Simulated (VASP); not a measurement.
**MgSnO2: geometry relaxation (part 1 of 4)**

System: MgSnO2 (8 atoms in the cell).
Method: Kohn-Sham DFT of a periodic cell, PBE, VASP PAW PBE potentials, recommended, no spin polarisation (VASP 6.6.1).

The structure was built on a prototype by a generator; it need not be a known phase.

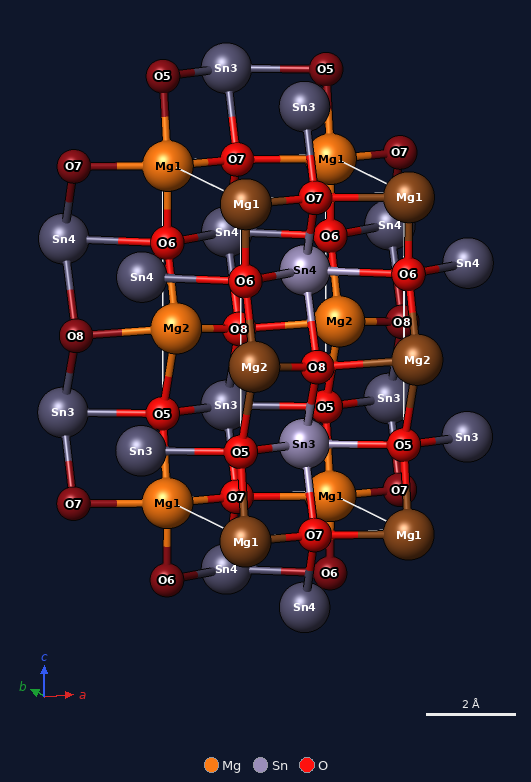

**Figure 1.** The structure as given in the input (ball-and-stick view of the cell of the calculation, set on other vectors, seen slightly off an axis; neighbours outside the cell are drawn fainter; atoms are numbered from 1 in the order of the input). An atom can appear more than once, as a periodic image.

Summary

| quantity | value |
| --- | --- |
| outcome | converged |
| space group (tolerance 0.01 Å) | P1 (1) |
| electrons treated | 56 |
| free energy | −44.6828 eV |
| gap on the k-point mesh | 1.70 eV |
| pressure | −0.06 GPa |
| final volume | 158.69 Å³ |
| largest force (length of the vector) at the end | 0.028 eV/Å |
| final cell | a = 7.839 Å, b = 3.877 Å, c = 5.224 Å, α = 90.29°, β = 88.66°, γ = 90.01° |
| hardware | 2 threads of Intel Xeon @ 2.50GHz (Skylake/Cascade Lake), 176 GiB of memory available, shared host |
| wall time | 12 min (CPU time 23 min) |
| peak memory | 0.24 GiB |

INCAR
```
SYSTEM = MgSnO2
  ALGO = Fast
  EDIFF = 1E-5
  EDIFFG = -0.03
  ENCUT = 520
  GGA = PE
  IBRION = 2
  ISIF = 3
  ISMEAR = 0
  ISYM = 0
  KPAR = 2
  LASPH = .True.
  LCHARG = .False.
  LREAL = Auto
  LWAVE = .False.
  NELM = 80
  NSW = 110
  PREC = Normal
  SIGMA = 0.05
```

KPOINTS
```
k-points
0
Gamma
  3 5 4
  0 0 0
```

POSCAR
```
MgSnO2
1.0
    7.7210591000     -0.0503052800     -0.0120758400
   -0.0251526400      3.8655178000     -0.0480312100
   -0.0080853600     -0.0643184600      5.2875394200
Mg Sn O
2 2 4
Direct
    0.9929619800      0.9968531100      0.9315973300
    0.5160397300      0.0259869500      0.8823305200
    0.2439178000      0.4772103300      0.1850158500
    0.7524810800      0.5061127100      0.2374782800
    0.2507367900      0.0000926500      0.0009098800
    0.7615592900      0.0073568700      0.9587692600
    0.9950038500      0.4542034800      0.9998784300
    0.4926103400      0.4683296700      0.9988347100
```

Launch command:
```bash
cat potpaw_PBE.64/Mg/POTCAR potpaw_PBE.64/Sn_d/POTCAR potpaw_PBE.64/O/POTCAR > POTCAR
mpirun -np 2 vasp_std > vasp.out
```

OSZICAR
```
N       E                     dE             d eps       ncg     rms          rms(c)
DAV:   1     0.652317972056E+03    0.65232E+03   -0.27116E+04  2086   0.200E+03
DAV:   2     0.737496096613E+02   -0.57857E+03   -0.56507E+03  2262   0.553E+02
DAV:   3    -0.465106303925E+02   -0.12026E+03   -0.11779E+03  2456   0.218E+02
DAV:   4    -0.541838221854E+02   -0.76732E+01   -0.76479E+01  2377   0.611E+01
DAV:   5    -0.544178640421E+02   -0.23404E+00   -0.23381E+00  2617   0.113E+01    0.181E+01
RMM:   6    -0.428983777336E+02    0.11519E+02   -0.45547E+01  2418   0.297E+01    0.602E+00
RMM:   7    -0.433187513337E+02   -0.42037E+00   -0.85326E+00  2706   0.121E+01    0.436E+00
RMM:   8    -0.431661641343E+02    0.15259E+00   -0.12410E+00  2433   0.595E+00    0.121E+00
RMM:   9    -0.431424149937E+02    0.23749E-01   -0.32627E-01  2755   0.308E+00    0.837E-01
RMM:  10    -0.431448824060E+02   -0.24674E-02   -0.22999E-01  2732   0.189E+00    0.463E-01
RMM:  11    -0.431439057095E+02    0.97670E-03   -0.29051E-02  2509   0.101E+00    0.107E-01
RMM:  12    -0.431454651448E+02   -0.15594E-02   -0.11155E-02  2831   0.444E-01    0.473E-02
RMM:  13    -0.431456770404E+02   -0.21190E-03   -0.18047E-03  2776   0.186E-01    0.543E-02
RMM:  14    -0.431457044073E+02   -0.27367E-04   -0.31718E-04  2382   0.983E-02    0.171E-02
RMM:  15    -0.431457149317E+02   -0.10524E-04   -0.13698E-04  2347   0.532E-02    0.415E-03
RMM:  16    -0.431457188475E+02   -0.39158E-05   -0.25953E-05  1483   0.262E-02
   1 F= -.43145719E+02 E0= -.43145719E+02  d E =-.431457E+02
       N       E                     dE             d eps       ncg     rms          rms(c)
DAV:   1    -0.437154096566E+02   -0.56969E+00   -0.71789E+02  2557   0.234E+02    0.964E+00
RMM:   2    -0.445932606852E+02   -0.87785E+00   -0.27766E+01  2311   0.414E+01    0.522E+00
RMM:   3    -0.441060057320E+02    0.48725E+00   -0.37834E+00  2489   0.187E+01    0.168E+00
RMM:   4    -0.441213926795E+02   -0.15387E-01   -0.13007E+00  2687   0.909E+00    0.817E-01
RMM:   5    -0.441264838161E+02   -0.50911E-02   -0.31913E-01  2729   0.440E+00    0.648E-01
RMM:   6    -0.441226566488E+02    0.38272E-02   -0.82530E-02  2750   0.196E+00    0.254E-01
RMM:   7    -0.441243027275E+02   -0.16461E-02   -0.20249E-02  2833   0.866E-01    0.172E-01
RMM:   8    -0.441238823295E+02    0.42040E-03   -0.48823E-03  2743   0.476E-01    0.578E-02
RMM:   9    -0.441241388479E+02   -0.25652E-03   -0.28552E-03  2715   0.267E-01    0.720E-02
RMM:  10    -0.441240573686E+02    0.81479E-04   -0.72015E-04  2185   0.161E-01    0.111E-02
RMM:  11    -0.441240836597E+02   -0.26291E-04   -0.25113E-04  2613   0.790E-02    0.169E-02
RMM:  12    -0.441240814738E+02    0.21859E-05   -0.64991E-05  2075   0.438E-02
   2 F= -.44124081E+02 E0= -.44124081E+02  d E =-.978363E+00
       N       E                     dE             d eps       ncg     rms          rms(c)
DAV:   1    -0.443632695690E+02   -0.23919E+00   -0.72174E+01  2214   0.583E+01    0.382E+00
RMM:   2    -0.442883910818E+02    0.74878E-01   -0.25420E+00  2433   0.116E+01    0.146E+00
RMM:   3    -0.442702233841E+02    0.18168E-01   -0.46568E-01  2599   0.566E+00    0.681E-01
RMM:   4    -0.442645769032E+02    0.56465E-02   -0.13075E-01  2681   0.270E+00    0.266E-01
RMM:   5    -0.442676106795E+02   -0.30338E-02   -0.36796E-02  3170   0.126E+00    0.236E-01
RMM:   6    -0.442678456128E+02   -0.23493E-03   -0.40070E-03  2573   0.484E-01    0.820E-02
RMM:   7    -0.442679322709E+02   -0.86658E-04   -0.14068E-03  2826   0.261E-01    0.363E-02
RMM:   8    -0.442679379647E+02   -0.56938E-05   -0.45087E-04  2625   0.138E-01    0.250E-02
RMM:   9    -0.442679433528E+02   -0.53881E-05   -0.93802E-05  2301   0.669E-02
   3 F= -.44267943E+02 E0= -.44267943E+02  d E =-.112222E+01
       N       E                     dE             d eps       ncg     rms          rms(c)
DAV:   1    -0.451633696573E+02   -0.89543E+00   -0.98590E+01  2345   0.721E+01    0.676E+00
RMM:   2    -0.445823058952E+02    0.58106E+00   -0.49382E+00  2392   0.177E+01    0.256E+00
RMM:   3    -0.445638987012E+02    0.18407E-01   -0.15349E+00  2721   0.956E+00    0.112E+00
RMM:   4    -0.445788248403E+02   -0.14926E-01   -0.60043E-01  2693   0.545E+00    0.809E-01
RMM:   5    -0.445824522840E+02   -0.36274E-02   -0.98795E-02  2958   0.219E+00    0.805E-01
RMM:   6    -0.445949690990E+02   -0.12517E-01   -0.12057E-01  2432   0.186E+00    0.718E-01
RMM:   7    -0.445810188204E+02    0.13950E-01   -0.29229E-02  2476   0.125E+00    0.479E-01
RMM:   8    -0.445808989122E+02    0.11991E-03   -0.14137E-02  2287   0.718E-01    0.559E-02
RMM:   9    -0.445811566647E+02   -0.25775E-03   -0.26829E-03  2836   0.329E-01    0.338E-02
RMM:  10    -0.445812105761E+02   -0.53911E-04   -0.46250E-04  2764   0.122E-01    0.207E-02
RMM:  11    -0.445812438281E+02   -0.33252E-04   -0.14835E-04  2137   0.644E-02    0.400E-02
RMM:  12    -0.445812213958E+02    0.22432E-04   -0.41134E-05  2054   0.417E-02    0.187E-02
RMM:  13    -0.445812185680E+02    0.28278E-05   -0.43988E-05  1869   0.344E-02
   4 F= -.44581219E+02 E0= -.44581219E+02  d E =-.313275E+00
       N       E                     dE             d eps       ncg     rms          rms(c)
DAV:   1    -0.446002225526E+02   -0.19001E-01   -0.18120E+00  3122   0.108E+01    0.864E-01
RMM:   2    -0.445870149526E+02    0.13208E-01   -0.67766E-02  2375   0.197E+00    0.300E-01
RMM:   3    -0.445864449653E+02    0.56999E-03   -0.20194E-02  2711   0.104E+00    0.138E-01
RMM:   4    -0.445866640695E+02   -0.21910E-03   -0.95831E-03  2595   0.665E-01    0.136E-01
RMM:   5    -0.445862931738E+02    0.37090E-03   -0.13000E-03  2548   0.306E-01    0.706E-02
RMM:   6    -0.445862733532E+02    0.19821E-04   -0.65344E-04  2397   0.163E-01    0.438E-02
RMM:   7    -0.445862858211E+02   -0.12468E-04   -0.22474E-04  2691   0.842E-02    0.499E-02
RMM:   8    -0.445863290666E+02   -0.43245E-04   -0.14785E-04  2275   0.712E-02    0.358E-02
RMM:   9    -0.445863135442E+02    0.15522E-04   -0.25477E-05  1552   0.351E-02    0.299E-02
RMM:  10    -0.445863022604E+02    0.11284E-04   -0.21416E-05  1454   0.272E-02    0.205E-02
RMM:  11    -0.445862948975E+02    0.73629E-05   -0.35420E-05  2107   0.364E-02
   5 F= -.44586295E+02 E0= -.44586295E+02  d E =-.318352E+00
       N       E                     dE             d eps       ncg     rms          rms(c)
DAV:   1    -0.446333395165E+02   -0.47037E-01   -0.23503E+01  2093   0.341E+01    0.165E+00
RMM:   2    -0.446590901938E+02   -0.25751E-01   -0.73897E-01  2464   0.683E+00    0.817E-01
RMM:   3    -0.446594497075E+02   -0.35951E-03   -0.20058E-01  2808   0.352E+00    0.371E-01
RMM:   4    -0.446606966985E+02   -0.12470E-02   -0.32697E-02  2984   0.123E+00    0.270E-01
RMM:   5    -0.446606864515E+02    0.10247E-04   -0.54026E-03  2684   0.545E-01    0.830E-02
RMM:   6    -0.446606798087E+02    0.66428E-05   -0.24787E-03  2736   0.327E-01    0.462E-02
RMM:   7    -0.446606970034E+02   -0.17195E-04   -0.46927E-04  2741   0.144E-01    0.289E-02
RMM:   8    -0.446607051257E+02   -0.81223E-05   -0.10031E-04  2362   0.571E-02    0.783E-03
RMM:   9    -0.446607074979E+02   -0.23722E-05   -0.14608E-05  1245   0.273E-02
   6 F= -.44660707E+02 E0= -.44660707E+02  d E =-.744126E-01
       N       E                     dE             d eps       ncg     rms          rms(c)
DAV:   1    -0.446611951862E+02   -0.49006E-03   -0.23394E-01  2531   0.328E+00    0.167E-01
RMM:   2    -0.446613845464E+02   -0.18936E-03   -0.70292E-03  2473   0.659E-01    0.816E-02
RMM:   3    -0.446613785073E+02    0.60391E-05   -0.18587E-03  2772   0.346E-01    0.373E-02
RMM:   4    -0.446613879292E+02   -0.94220E-05   -0.36021E-04  2833   0.131E-01    0.265E-02
RMM:   5    -0.446613879831E+02   -0.53906E-07   -0.65848E-05  2153   0.634E-02
   7 F= -.44661388E+02 E0= -.44661388E+02  d E =-.750931E-01
       N       E                     dE             d eps       ncg     rms          rms(c)
DAV:   1    -0.446647691173E+02   -0.33812E-02   -0.42279E+00  2064   0.129E+01    0.452E-01
RMM:   2    -0.446726593545E+02   -0.78902E-02   -0.10473E-01  2475   0.254E+00    0.206E-01
RMM:   3    -0.446732722677E+02   -0.61291E-03   -0.20132E-02  2697   0.121E+00    0.111E-01
RMM:   4    -0.446734045344E+02   -0.13227E-03   -0.55022E-03  2857   0.522E-01    0.737E-02
RMM:   5    -0.446734441502E+02   -0.39616E-04   -0.88519E-04  2882   0.209E-01    0.220E-02
RMM:   6    -0.446734580307E+02   -0.13880E-04   -0.20026E-04  2459   0.896E-02    0.563E-03
RMM:   7    -0.446734611678E+02   -0.31371E-05   -0.36651E-05  1555   0.419E-02
   8 F= -.44673461E+02 E0= -.44673461E+02  d E =-.120732E-01
       N       E                     dE             d eps       ncg     rms          rms(c)
DAV:   1    -0.446730723828E+02    0.38565E-03   -0.10335E+00  2112   0.640E+00    0.222E-01
RMM:   2    -0.446749978581E+02   -0.19255E-02   -0.25580E-02  2476   0.126E+00    0.102E-01
RMM:   3    -0.446751466356E+02   -0.14878E-03   -0.50049E-03  2703   0.609E-01    0.549E-02
RMM:   4    -0.446751831856E+02   -0.36550E-04   -0.13604E-03  2825   0.259E-01    0.365E-02
RMM:   5    -0.446751926414E+02   -0.94558E-05   -0.21923E-04  2579   0.105E-01    0.103E-02
RMM:   6    -0.446751962906E+02   -0.36492E-05   -0.49465E-05  1738   0.490E-02
   9 F= -.44675196E+02 E0= -.44675196E+02  d E =-.138083E-01
       N       E                     dE             d eps       ncg     rms          rms(c)
DAV:   1    -0.446790563965E+02   -0.38638E-02   -0.85334E-01  2337   0.654E+00    0.363E-01
RMM:   2    -0.446786321240E+02    0.42427E-03   -0.22431E-02  2450   0.119E+00    0.164E-01
RMM:   3    -0.446784608909E+02    0.17123E-03   -0.55453E-03  2648   0.605E-01    0.650E-02
RMM:   4    -0.446784791043E+02   -0.18213E-04   -0.13113E-03  2832   0.266E-01    0.312E-02
RMM:   5    -0.446785002576E+02   -0.21153E-04   -0.25520E-04  2818   0.113E-01    0.212E-02
RMM:   6    -0.446785063208E+02   -0.60632E-05   -0.56738E-05  2149   0.530E-02
  10 F= -.44678506E+02 E0= -.44678506E+02  d E =-.331003E-02
       N       E                     dE             d eps       ncg     rms          rms(c)
DAV:   1    -0.446790010291E+02   -0.50077E-03   -0.12918E-01  2594   0.255E+00    0.142E-01
RMM:   2    -0.446789448538E+02    0.56175E-04   -0.34637E-03  2442   0.466E-01    0.642E-02
RMM:   3    -0.446789250731E+02    0.19781E-04   -0.91318E-04  2709   0.239E-01    0.263E-02
RMM:   4    -0.446789279289E+02   -0.28558E-05   -0.17804E-04  2711   0.993E-02    0.138E-02
RMM:   5    -0.446789307485E+02   -0.28197E-05   -0.34947E-05  1756   0.455E-02
  11 F= -.44678931E+02 E0= -.44678931E+02  d E =-.373446E-02
       N       E                     dE             d eps       ncg     rms          rms(c)
DAV:   1    -0.446881828287E+02   -0.92549E-02   -0.80617E-01  2580   0.771E+00    0.606E-01
RMM:   2    -0.446812723773E+02    0.69105E-02   -0.28776E-02  2381   0.137E+00    0.231E-01
RMM:   3    -0.446806433962E+02    0.62898E-03   -0.10019E-02  2656   0.773E-01    0.980E-02
RMM:   4    -0.446806773082E+02   -0.33912E-04   -0.41140E-03  2502   0.442E-01    0.892E-02
RMM:   5    -0.446805162569E+02    0.16105E-03   -0.75153E-04  2654   0.216E-01    0.425E-02
RMM:   6    -0.446805221178E+02   -0.58610E-05   -0.22066E-04  2467   0.974E-02    0.335E-02
RMM:   7    -0.446805207177E+02    0.14001E-05   -0.10138E-04  2242   0.646E-02    0.376E-02
RMM:   8    -0.446805175700E+02    0.31477E-05   -0.62852E-05  2223   0.684E-02
  12 F= -.44680518E+02 E0= -.44680518E+02  d E =-.158682E-02
       N       E                     dE             d eps       ncg     rms          rms(c)
DAV:   1    -0.446807796041E+02   -0.25889E-03   -0.22367E-02  2836   0.125E+00    0.114E-01
RMM:   2    -0.446805422405E+02    0.23736E-03   -0.90838E-04  2380   0.236E-01    0.418E-02
RMM:   3    -0.446805233707E+02    0.18870E-04   -0.30330E-04  2679   0.132E-01    0.173E-02
RMM:   4    -0.446805231905E+02    0.18027E-06   -0.13345E-04  2487   0.768E-02    0.167E-02
RMM:   5    -0.446805173208E+02    0.58696E-05   -0.24724E-05  1511   0.377E-02
  13 F= -.44680517E+02 E0= -.44680517E+02  d E =-.158657E-02
       N       E                     dE             d eps       ncg     rms          rms(c)
DAV:   1    -0.446801713674E+02    0.35182E-03   -0.76184E-01  2050   0.569E+00    0.234E-01
RMM:   2    -0.446811672730E+02   -0.99591E-03   -0.17595E-02  2480   0.118E+00    0.120E-01
RMM:   3    -0.446812652668E+02   -0.97994E-04   -0.50099E-03  2774   0.568E-01    0.553E-02
RMM:   4    -0.446813222770E+02   -0.57010E-04   -0.97813E-04  2906   0.220E-01    0.452E-02
RMM:   5    -0.446813274088E+02   -0.51318E-05   -0.12829E-04  2541   0.868E-02    0.754E-03
RMM:   6    -0.446813294031E+02   -0.19943E-05   -0.39713E-05  1745   0.429E-02
  14 F= -.44681329E+02 E0= -.44681329E+02  d E =-.812082E-03
       N       E                     dE             d eps       ncg     rms          rms(c)
DAV:   1    -0.446813107674E+02    0.16641E-04   -0.51055E-02  2160   0.147E+00    0.587E-02
RMM:   2    -0.446813797730E+02   -0.69006E-04   -0.11886E-03  2476   0.303E-01    0.303E-02
RMM:   3    -0.446813868594E+02   -0.70864E-05   -0.32991E-04  2769   0.146E-01    0.148E-02
RMM:   4    -0.446813904953E+02   -0.36359E-05   -0.62812E-05  2279   0.566E-02
  15 F= -.44681390E+02 E0= -.44681390E+02  d E =-.873174E-03
       N       E                     dE             d eps       ncg     rms          rms(c)
DAV:   1    -0.446822154654E+02   -0.82861E-03   -0.22378E-01  2058   0.348E+00    0.208E-01
RMM:   2    -0.446819858795E+02    0.22959E-03   -0.70692E-03  2444   0.657E-01    0.907E-02
RMM:   3    -0.446818807066E+02    0.10517E-03   -0.13175E-03  2543   0.307E-01    0.348E-02
RMM:   4    -0.446818780561E+02    0.26505E-05   -0.39465E-04  2703   0.143E-01    0.155E-02
RMM:   5    -0.446818862925E+02   -0.82364E-05   -0.87418E-05  2408   0.644E-02
  16 F= -.44681886E+02 E0= -.44681886E+02  d E =-.495797E-03
       N       E                     dE             d eps       ncg     rms          rms(c)
DAV:   1    -0.446819027229E+02   -0.24667E-04   -0.17188E-03  2596   0.315E-01    0.205E-02
RMM:   2    -0.446819002131E+02    0.25097E-05   -0.56937E-05  1994   0.582E-02
  17 F= -.44681900E+02 E0= -.44681900E+02  d E =-.509718E-03
       N       E                     dE             d eps       ncg     rms          rms(c)
DAV:   1    -0.446819195245E+02   -0.16802E-04   -0.65255E-03  2079   0.593E-01    0.356E-02
RMM:   2    -0.446819110574E+02    0.84671E-05   -0.20859E-04  2390   0.111E-01    0.169E-02
RMM:   3    -0.446819068094E+02    0.42480E-05   -0.39809E-05  2068   0.522E-02
  18 F= -.44681907E+02 E0= -.44681907E+02  d E =-.516314E-03
       N       E                     dE             d eps       ncg     rms          rms(c)
DAV:   1    -0.446825880966E+02   -0.67704E-03   -0.13494E-01  2054   0.270E+00    0.169E-01
RMM:   2    -0.446822996994E+02    0.28840E-03   -0.41519E-03  2446   0.505E-01    0.724E-02
RMM:   3    -0.446822334867E+02    0.66213E-04   -0.90737E-04  2600   0.241E-01    0.302E-02
RMM:   4    -0.446822201762E+02    0.13311E-04   -0.22253E-04  2543   0.110E-01    0.125E-02
RMM:   5    -0.446822225135E+02   -0.23373E-05   -0.61510E-05  2402   0.544E-02
  19 F= -.44682223E+02 E0= -.44682223E+02  d E =-.315704E-03
       N       E                     dE             d eps       ncg     rms          rms(c)
DAV:   1    -0.446828427210E+02   -0.62254E-03   -0.16852E-01  2057   0.302E+00    0.188E-01
RMM:   2    -0.446824718302E+02    0.37089E-03   -0.52423E-03  2445   0.566E-01    0.802E-02
RMM:   3    -0.446823920561E+02    0.79774E-04   -0.11547E-03  2608   0.270E-01    0.347E-02
RMM:   4    -0.446823756034E+02    0.16453E-04   -0.29317E-04  2565   0.125E-01    0.154E-02
RMM:   5    -0.446823777404E+02   -0.21370E-05   -0.76342E-05  2602   0.612E-02
  20 F= -.44682378E+02 E0= -.44682378E+02  d E =-.470931E-03
       N       E                     dE             d eps       ncg     rms          rms(c)
DAV:   1    -0.446831881906E+02   -0.81259E-03   -0.13427E-01  2362   0.255E+00    0.163E-01
RMM:   2    -0.446829108110E+02    0.27738E-03   -0.33139E-03  2455   0.476E-01    0.815E-02
RMM:   3    -0.446827851015E+02    0.12571E-03   -0.81690E-04  2558   0.231E-01    0.283E-02
RMM:   4    -0.446827792095E+02    0.58920E-05   -0.22640E-04  2617   0.112E-01    0.922E-03
RMM:   5    -0.446827830238E+02   -0.38143E-05   -0.50681E-05  2135   0.526E-02
  21 F= -.44682783E+02 E0= -.44682783E+02  d E =-.405283E-03
```

(Continued in part 2 of 4.)

Refining the calculation:

The output of the VASP run above holds a warning:

```
You have a (more or less) 'small supercell' and for smaller cells
it is recommended to use the reciprocal-space projection scheme!
The real-space optimization is not efficient for small cells and it
is also less accurate ...
Therefore, set LREAL=.FALSE. in the INCAR file.
```

LREAL = Auto evaluates the projectors on a real-space grid. That approximation is meant to save time in large cells, and LREAL = .FALSE. avoids its error.

So the calculation was run again with this line in the INCAR, all else as before:

```
LREAL = .FALSE.
```

The warning no longer appears.

|  | first run | second run |
| --- | --- | --- |
| energy per atom, σ → 0 (eV) | -5.5853 | -5.6602 |
| relaxed volume per atom (Å³) | 19.84 | 17.39 |
| gap on the k mesh (eV) | 1.70 | 1.87 |

The two relaxations end in noticeably different cells, so the difference may come largely from reaching another minimum, and not from the setting alone. The second run's values belong to that other cell.

Both runs used VASP 6.6.1, the later one in a build with local bug fixes that don't change this comparison. The second took 49 min on one core of an Intel Xeon 6975P-C, on a shared host.
